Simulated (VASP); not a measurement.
# GaN with r2SCAN: from relaxation to properties, part 2 of 2

How well does r2SCAN reproduce what experiment finds for GaN? The cell is relaxed first, and properties follow on it. The start is a cell from a database of measured crystal structures.

VASP 6.6.1, plane waves and PAW; the level of theory is named at each step.

So far, least gap on mesh and path (eV): step 5 (bands along the symmetry lines (r2SCAN)) 2.30. The relaxed cell has a = 3.189, c = 5.194 Å (conventional setting).

The database entry behind the starting cell differs from later determinations by our own check (about 0.3 % short, ideal inner coordinate), so it need not match the best structure at ambient conditions.

## 8. Optical spectrum (r2SCAN)

LOPTICS sums transitions from filled to empty bands. NBANDS is raised for it.

Contents of INCAR:

```
SYSTEM = GaN
PREC = Accurate
ENCUT = 520
EDIFF = 1E-06
NELM = 100
ISMEAR = 0
SIGMA = 0.05
LREAL = .FALSE.
ALGO = Normal
METAGGA = R2SCAN
LASPH = .TRUE.
NBANDS = 50
LORBIT = 11
LWAVE = .FALSE.
LCHARG = .FALSE.
KPAR = 4
LOPTICS = .TRUE.
NEDOS = 1500
CSHIFT = 0.1
```

Contents of POSCAR:

```
GaN
1.0
    3.1888555310      0.0000000000      0.0000000000
   -1.5944277655      2.7616298988      0.0000000000
    0.0000000000      0.0000000000      5.1940668973
Ga N
2 2
Direct
    0.3333333333      0.6666666667      0.9991932276
    0.6666666667      0.3333333333      0.4991932276
    0.3333333333      0.6666666667      0.3758067724
    0.6666666667      0.3333333333      0.8758067724
```

Contents of KPOINTS:

```
Automatic mesh
0
Gamma
10 10 6
0 0 0
```

The projector-augmented-wave data sets are Ga_d and N (PBE family, release 64).

Started as:

```
$ mpirun -np 4 vasp_std
```

It took 64 s on 4 MPI ranks of Intel Xeon 6975P-C (Granite Rapids), shared host; peak memory 1.2 GiB; 4.1 min of CPU time.

These are independent-particle spectra without excitons or local fields, and fine structure depends on the mesh and on CSHIFT.

This step gave:

- SCF cycles: 15
- bands: 50
- irreducible k-points: 56
- Fermi energy: 5.281 eV
- pressure: -0.004282 GPa

The imaginary dielectric function has structure finer than the step of the table below, so its rows give means over 1 eV, whole bins alone (the curve runs from 0 to 25.0 eV). Peaks (eV: height): xx 3.7: 2.07, 4.8: 2.71, 5.9: 5.15, 7.0: 9.15, 8.1: 7.52, 9.6: 7.42, 12.0: 6.94; zz 6.5: 9.16, 7.1: 8.88, 7.4: 9.00, 8.3: 7.17, 8.7: 6.79, 10.3: 5.97, 11.4: 9.31.

Imaginary dielectric function against photon energy; means over each step:

```csv
photon energy (eV),xx,zz
1,0.0258,0.0274
2,0.323,0.340
3,0.829,1.01
4,1.25,1.30
5,1.74,1.96
6,4.16,5.30
7,6.21,7.02
8,6.60,6.42
9,5.93,4.27
10,5.88,5.02
11,4.72,5.73
12,6.05,6.62
13,3.72,3.32
14,2.01,1.72
15,1.69,1.68
16,1.06,1.25
17,0.807,0.893
18,0.833,0.647
19,0.648,0.581
20,0.591,0.588
21,0.470,0.545
22,0.499,0.497
23,0.406,0.421
24,0.465,0.479
```

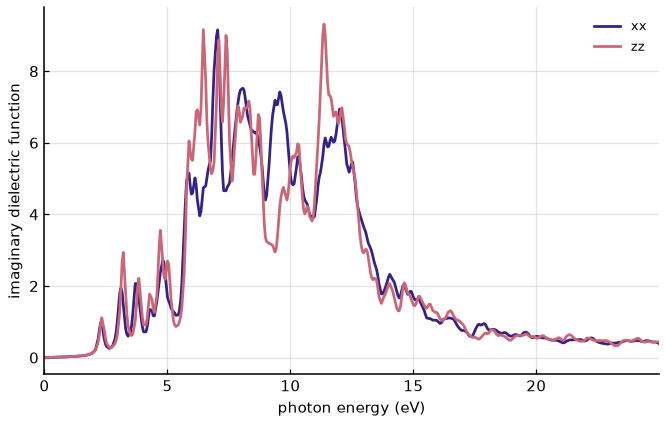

Imaginary dielectric function against photon energy.

The real dielectric function by photon energy:

```csv
photon energy (eV),xx,zz
0,5.29,5.43
1,5.40,5.55
2,5.96,6.13
3,6.75,7.24
4,5.63,5.86
5,5.88,6.25
6,7.02,8.29
7,5.57,6.91
8,3.97,2.70
9,2.66,0.243
10,-0.0608,2.89
11,1.56,3.67
12,-0.461,-1.02
13,-2.56,-2.87
14,-1.35,-1.41
15,-1.42,-1.16
16,-0.912,-1.02
17,-0.659,-0.900
18,-0.423,-0.261
19,-0.171,-0.0592
20,-0.0632,-0.00162
21,0.0560,0.112
22,0.216,0.252
23,0.294,0.198
24,0.350,0.392
```

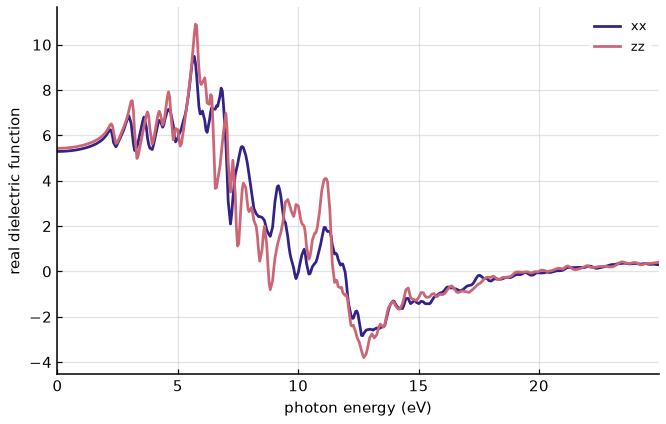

Real dielectric function against photon energy.

The mean of ε2 over directions passes 5 % of its top at 2.19 eV, against a least direct gap of 2.30 eV on this mesh; what lies under the gap is the tail of the broadening by CSHIFT.

## 9. Band structure (r2SCAN + SOC)

This step: r2SCAN, spin-orbit coupling; plane waves and PAW (Ga_d, N) (VASP 6.6.1).

The mesh alone shows little of the dispersion and can miss band extrema, so KPOINTS_OPT adds a path through the symmetry points after the self-consistent cycle. Spin-orbit coupling needs spinors and the noncollinear program, where each band holds one electron.

Edit INCAR of step 8 so:

```diff
@@ -11,3 +11,7 @@
 LASPH = .TRUE.
-NBANDS = 50
+LNONCOLLINEAR = .TRUE.
+MAGMOM = 0 0 0 0 0 0 0 0 0 0 0 0
+NBANDS = 48
+GGA_COMPAT = .FALSE.
+LSORBIT = .TRUE.
 LORBIT = 11
@@ -16,4 +20 @@
 KPAR = 4
-LOPTICS = .TRUE.
-NEDOS = 1500
-CSHIFT = 0.1
```

POSCAR is that of step 8.

Contents of KPOINTS:

```
Automatic mesh
0
Gamma
6 6 3
0 0 0
```

Contents of KPOINTS_OPT:

```
Line mode
16
Line-mode
Reciprocal
  0.00000000   0.00000000   0.00000000 GAMMA
  0.50000000   0.00000000   0.00000000 M

  0.50000000   0.00000000   0.00000000 M
  0.33333333   0.33333333   0.00000000 K

  0.33333333   0.33333333   0.00000000 K
  0.00000000   0.00000000   0.00000000 GAMMA

  0.00000000   0.00000000   0.00000000 GAMMA
  0.00000000   0.00000000   0.50000000 A

  0.00000000   0.00000000   0.50000000 A
  0.50000000   0.00000000   0.50000000 L

  0.50000000   0.00000000   0.50000000 L
  0.33333333   0.33333333   0.50000000 H

  0.33333333   0.33333333   0.50000000 H
  0.00000000   0.00000000   0.50000000 A

  0.50000000   0.00000000   0.50000000 L
  0.50000000   0.00000000   0.00000000 M

  0.33333333   0.33333333   0.00000000 K
  0.33333333   0.33333333   0.50000000 H
```

Started as:

```
$ mpirun -np 4 vasp_ncl
```

It took 5.9 min on 4 MPI ranks; peak memory 1.4 GiB.

This step gave:

* bands: 48
* irreducible k-points: 21
* free energy (TOTEN): -43.83 eV
* Fermi energy: 5.285 eV
* pressure: -0.08721 GPa
* least gap on mesh and path: 2.299 eV
* least direct gap on mesh and path: 2.299 eV

On-site spin-orbit energy by atom:

```csv
atom,on-site spin-orbit energy (eV)
Ga1,-0.0102
Ga2,-0.0102
N3,-0.0001
N4,-0.0001
```

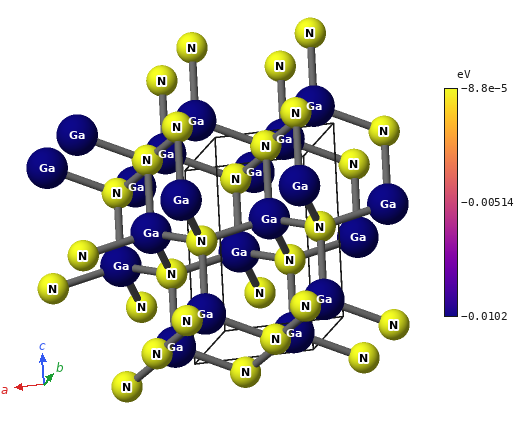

Atoms coloured by on-site spin-orbit energy. 2×2×1 cells are drawn. Some periodic images of atoms are drawn too.

Electronic bands along the path, in eV, zero at the valence-band top; v1 is the highest filled band, c1 the lowest empty one:

```csv
point,v4,v3,v2,v1,c1,c2,c3,c4
Γ,0.00,0.00,0.00,0.00,2.30,2.30,4.77,4.77
M,-2.23,-2.23,-1.03,-1.03,5.56,5.56,6.08,6.08
K,-3.03,-3.01,-2.78,-2.78,5.59,5.59,8.46,8.46
Γ,0.00,0.00,0.00,0.00,2.30,2.30,4.77,4.77
A,-0.54,-0.54,-0.54,-0.54,4.72,4.72,4.72,4.72
L,-1.94,-1.94,-1.94,-1.94,4.87,4.87,4.87,4.87
H,-1.52,-1.52,-1.52,-1.52,6.96,6.96,6.99,6.99
A,-0.54,-0.54,-0.54,-0.54,4.72,4.72,4.72,4.72
jump to L,-1.94,-1.94,-1.94,-1.94,4.87,4.87,4.87,4.87
M,-2.23,-2.23,-1.03,-1.03,5.56,5.56,6.08,6.08
jump to K,-3.03,-3.01,-2.78,-2.78,5.59,5.59,8.46,8.46
H,-1.52,-1.52,-1.52,-1.52,6.96,6.96,6.99,6.99
```

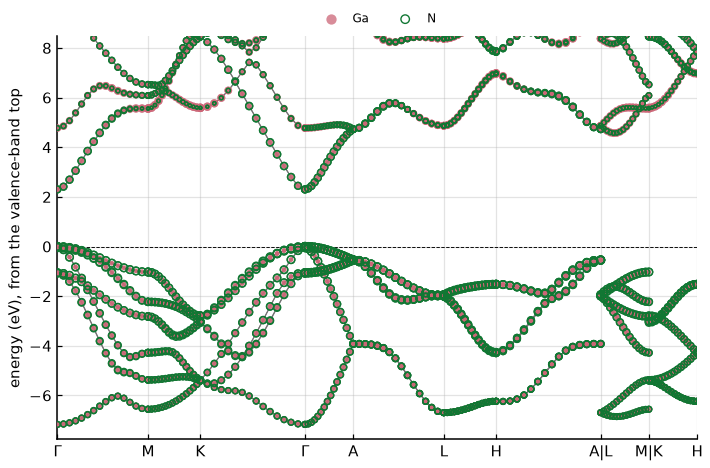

Electronic bands along the path; dots are coloured as in the legend, and their area grows with the weight.

The gap moves by -0.00 eV against r2SCAN, which ran on another mesh.

## 10. Starting orbitals for the hybrid

This step: r2SCAN; plane waves and PAW (Ga_d, N) (VASP 6.6.1).

A hybrid converges badly from random orbitals, so a cheap semilocal run writes a WAVECAR on the same mesh first.

Contents of INCAR:

```
SYSTEM = GaN
PREC = Accurate
ENCUT = 520
EDIFF = 1E-05
NELM = 100
ISMEAR = 0
SIGMA = 0.05
LREAL = .FALSE.
ALGO = Normal
METAGGA = R2SCAN
LASPH = .TRUE.
NBANDS = 24
LORBIT = 11
LWAVE = .TRUE.
LCHARG = .FALSE.
KPAR = 4
```

POSCAR is that of step 9.

Contents of KPOINTS:

```
Automatic mesh
0
Gamma
5 5 3
0 0 0
```

Started as:

```
$ mpirun -np 4 vasp_std
```

The job ended after 12 s (4 MPI ranks; peak memory 0.63 GiB; 46 s of CPU time).

This step gave:

```
SCF cycles                     : 12
bands                          : 24
irreducible k-points           : 10
free energy (TOTEN)            : -43.81 eV
Fermi energy                   : 5.281 eV
pressure                       : 0.2983 GPa
gap on the k-mesh              : 2.299 eV
least direct gap on the k-mesh : 2.299 eV
```

The run ends at a pressure of 0.30 GPa, with forces up to 0.0024 eV/Å.

## 11. Bands along the symmetry lines (HSE06)

This step: HSE06; plane waves and PAW (Ga_d, N) (VASP 6.6.1).

HSE06 mixes in a quarter of exact exchange at short range, at far higher cost; in semiconductors this cures much of the gap error, while metals seldom gain.

Contents of INCAR:

```
SYSTEM = GaN
PREC = Accurate
ENCUT = 520
EDIFF = 1E-06
NELM = 100
ISMEAR = 0
SIGMA = 0.05
LREAL = .FALSE.
ALGO = Normal
LHFCALC = .TRUE.
AEXX = 0.25
GGA = PE
HFSCREEN = 0.2
LASPH = .TRUE.
NBANDS = 24
PRECFOCK = Fast
LORBIT = 11
LWAVE = .FALSE.
LCHARG = .FALSE.
KPAR = 4
```

POSCAR is that of step 10.

KPOINTS is that of step 10.

Edit KPOINTS_OPT of step 9 so:

```diff
@@ -1,3 +1,3 @@
 Line mode
-16
+6
 Line-mode
```

The WAVECAR or CHGCAR of an earlier step is read.

Started as:

```
$ mpirun -np 4 vasp_std
```

The job ended after 16 min (4 MPI ranks; peak memory 1.2 GiB).

This step gave:

```yaml
scf_cycles: 6
free_energy_toten: -29.57 eV
fermi_energy: 4.773 eV
least_gap_on_mesh_and_path: 3.198 eV
least_direct_gap_on_mesh_and_path: 3.198 eV
```

The electronic bands at the labelled points (eV, zero at the valence-band top; v1 is the highest filled band, c1 the lowest empty one):

```csv
point,v4,v3,v2,v1,c1,c2,c3,c4
Γ,-1.12,-0.03,0.00,0.00,3.20,5.70,10.98,11.48
M,-4.50,-2.95,-2.34,-1.07,6.37,6.99,7.44,10.47
K,-5.66,-3.19,-3.19,-2.94,6.34,9.62,9.62,9.97
Γ,-1.12,-0.03,0.00,0.00,3.20,5.70,10.98,11.48
A,-0.57,-0.57,-0.57,-0.57,5.68,5.68,10.09,10.09
L,-2.09,-2.09,-2.03,-2.03,5.69,5.69,9.34,9.34
H,-4.50,-4.50,-1.58,-1.58,7.89,7.89,8.73,8.73
A,-0.57,-0.57,-0.57,-0.57,5.68,5.68,10.09,10.09
jump to L,-2.09,-2.09,-2.03,-2.03,5.69,5.69,9.34,9.34
M,-4.50,-2.95,-2.34,-1.07,6.37,6.99,7.44,10.47
jump to K,-5.66,-3.19,-3.19,-2.94,6.34,9.62,9.62,9.97
H,-4.50,-4.50,-1.58,-1.58,7.89,7.89,8.73,8.73
```

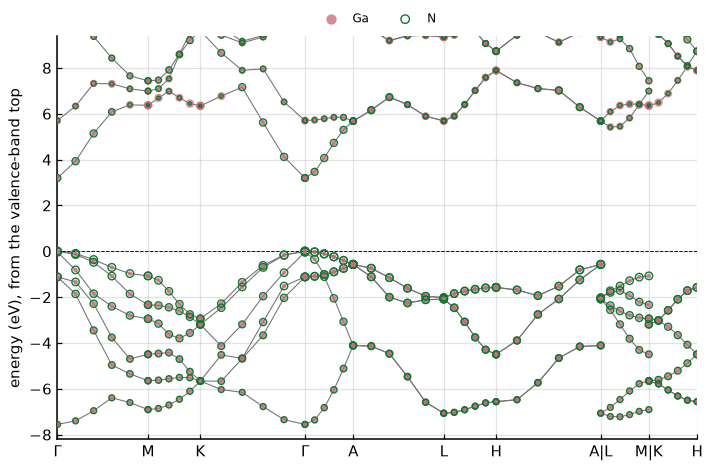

Electronic bands along the path; dots are coloured as in the legend, and their area grows with the weight.

The gap moves by +0.90 eV against r2SCAN, which ran on another mesh.

On this path the gap is direct, 3.20 eV, with the valence top at Γ and the conduction bottom at Γ.

## 12. Bands along the symmetry lines (TB-mBJ)

This step: TB-mBJ; plane waves and PAW (Ga_d, N) (VASP 6.6.1).

Levels along the symmetry lines show where the bands peak and cross; KPOINTS_OPT computes them in the converged potential. TB-mBJ is a local potential fitted to gaps: it costs far less than a hybrid but gives no energy.

Contents of INCAR:

```
SYSTEM = GaN
PREC = Accurate
ENCUT = 520
EDIFF = 1E-06
NELM = 150
ISMEAR = 0
SIGMA = 0.05
LREAL = .FALSE.
ALGO = Normal
METAGGA = MBJ
LASPH = .TRUE.
NBANDS = 32
LORBIT = 11
LWAVE = .FALSE.
LCHARG = .FALSE.
KPAR = 4
```

POSCAR is that of step 11.

Contents of KPOINTS:

```
Automatic mesh
0
Gamma
7 7 4
0 0 0
```

Edit KPOINTS_OPT of step 11 so:

```diff
@@ -1,3 +1,3 @@
 Line mode
-6
+16
 Line-mode
```

Started as:

```
$ mpirun -np 4 vasp_std
```

Run time: 2.2 min. Hardware: 4 MPI ranks; peak memory 0.8 GiB.

EDIFF was not reached within NELM cycles, so the run counts as unconverged.

## 13. Results

| Quantity | Value |
| --- | --- |
| relaxed volume | 11.44 Å³/atom |
| relaxed conventional cell a, b, c | 3.189, 3.189, 5.194 Å; angles 90.0, 90.0, 120.0° |
| space group after relaxing, within 0.02 Å | P6_3mc (No. 186) |
| band gap | 2.30 eV, direct |
| gap among the points of the DOS mesh alone, an upper bound | 2.30 eV |
| highest zone-centre mode | 695 cm⁻¹ |
| strongest peak of ε2, mean over directions | 7.04 eV |
| ε1 at zero frequency, no local fields, mean | 5.34 |
| band gap (r2SCAN + SOC) | 2.30 eV, direct |
| band gap (HSE06) | 3.20 eV, direct |

With r2SCAN, GaN relaxes to 11.44 Å³/atom in space group P6_3mc (held by the symmetry of the run) and has a direct gap of 2.30 eV (3.20 eV with HSE06). Against the listed cell the volume lies +1.1 % (a +0.3 %, c +0.5 %). Not obtained: bands along the symmetry lines (TB-mBJ), because the run did not converge. Bands along the symmetry lines (r2SCAN): On this path the gap is direct, 2.30 eV, with the valence top at Γ and the conduction bottom at Γ. Zone-centre phonons (r2SCAN): The highest mode in this list at Γ, 695.4 cm⁻¹, is mostly motion of N (100 % of the kinetic energy). Band structure (r2SCAN + SOC): The path shows a direct gap of 2.30 eV (valence top at Γ, conduction bottom at Γ). Bands along the symmetry lines (HSE06): On this path the gap is direct, 3.20 eV, with the valence top at Γ and the conduction bottom at Γ. The other levels ran on the cell relaxed with r2SCAN, and without spin-orbit coupling unless named. Semilocal functionals usually underestimate gaps. Modes at Γ alone can't show that the crystal is stable at other wave vectors, and the LO-TO splitting is not included. No search among competing phases was made, and a listed structure need not be the one stable at ambient conditions. All values are for a static lattice at zero temperature.

Comparison with the measured values:

```
                   quantity  measured           r2SCAN  r2SCAN, spin-orbit coupling            HSE06
     lattice constant a (Å)     3.189   3.189 (-0.0 %)                            -                -
     lattice constant c (Å)     5.186   5.194 (+0.2 %)                            -                -
 band gap (direct gap) (eV)     3.503  2.30 (-1.20 eV)              2.30 (-1.20 eV)  3.20 (-0.31 eV)
Raman mode, E2(high) (cm⁻¹)       570     564 (-1.0 %)                            -                -
```

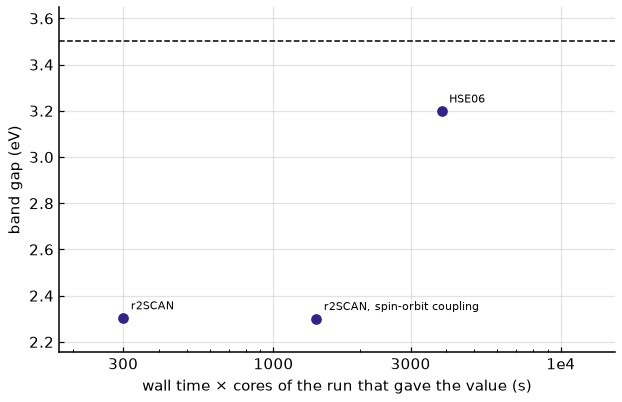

The band gap by level, against the cost of each run; the dashed line is the measured value.

Measured values from arxiv:1710.05670 (2017), pmc:6823545 (2019) and arxiv:1601.01883 (2016).

**Verdict.** The lattice constant a matches within 0.05 %: good agreement. The lattice constant c is off by +0.2 %: good agreement. For the band gap, of the levels listed nearest comes HSE06 (-0.31 eV, fair agreement) and farthest r2SCAN, spin-orbit coupling (-1.20 eV, a clear miss). Zero-point and thermal motion shift the measured gap. The Raman mode is off by -1.0 %: good agreement. The grades are ours: good and fair within 0.7 and 1.5 % for the lattice constant a, 0.8 and 2 % for the lattice constant c and 3 and 7 % for the Raman mode. Zero-point motion and thermal expansion (measured at up to 300 K) are not in the computed lattice constants and Raman mode.

## Going back to the run that failed

The band run in step 12 didn't reach self-consistency in the 150 steps that NELM allowed. Late in its longest cycle it stood at:

```text
DAV: 148     0.221862590155E+03   -0.21293E+01   -0.74945E+00  1992   0.313E+01    0.328E+00
DAV: 149     0.222858729449E+03    0.99614E+00   -0.20277E+00  1840   0.176E+01    0.331E+00
DAV: 150     0.223145723171E+03    0.28699E+00   -0.28541E-01  1696   0.607E+00
```

VASP says so:

```text
 -----------------------------------------------------------------------------
|                                                                             |
|           W    W    AA    RRRRR   N    N  II  N    N   GGGG   !!!           |
|           W    W   A  A   R    R  NN   N  II  NN   N  G    G  !!!           |
|           W    W  A    A  R    R  N N  N  II  N N  N  G       !!!           |
|           W WW W  AAAAAA  RRRRR   N  N N  II  N  N N  G  GGG   !            |
|           WW  WW  A    A  R   R   N   NN  II  N   NN  G    G                |
|           W    W  A    A  R    R  N    N  II  N    N   GGGG   !!!           |
|                                                                             |
|     The electronic self-consistency was not achieved in the given           |
|     number of steps (NELM). The forces and other quantities evaluated       |
|     might not be reliable so examine the results carefully. If you find     |
|     spurious results, we suggest increasing NELM, if you were close to      |
|     convergence or switching to a different ALGO or adjusting the           |
|     density mixing parameters otherwise.                                    |
|                                                                             |
 -----------------------------------------------------------------------------
```

The new tries, beside the failed run:

| run | outcome | wall time |
| --- | --- | --- |
| first run | not converged after 150 cycles | 2.2 min |
| the same settings | not converged after 150 cycles | 6.1 min |
| more electronic steps | converged after 185 cycles | 6.5 min |

The first run was on 4 MPI ranks of Intel Xeon 6975P-C (Granite Rapids), shared host. The new runs used another build of VASP 6.6.1, on 4 MPI ranks of AMD EPYC (Zen 3) in a virtual machine, shared host. The input that worked differs from the first in these lines:

```diff
-NELM = 150
+NELM = 400
```

Started by `mpirun -np 4 vasp_std`, it ends with:

```text
DAV: 183     0.213067283476E+03    0.17944E-05   -0.13829E-12   768   0.171E-05    0.504E-06
DAV: 184     0.213067285815E+03    0.23383E-05   -0.33183E-12   768   0.987E-06    0.304E-06
DAV: 185     0.213067286575E+03    0.76057E-06    0.19623E-12   768   0.784E-06
   1 F= 0.21306729E+03 E0= 0.21306729E+03  d E =-.846225E-12
```

Among its results: gap 3.081 eV.

[Lines on the potential files, build, host, timing and source positions are cut from VASP's logs without a mark.]

[Logs are printed without paths, hosts, clocks, repeated set-up lines and the standing remarks that a program may print on its own settings, such as how far it seeks lower states.]

[Hosts, paths, dates, database ids (printed as entryN), source tags and the programs' standing remarks are cut or masked in the printed files.]

[A measured line is paired with the nearest computed mode of its activity, which favours agreement.]
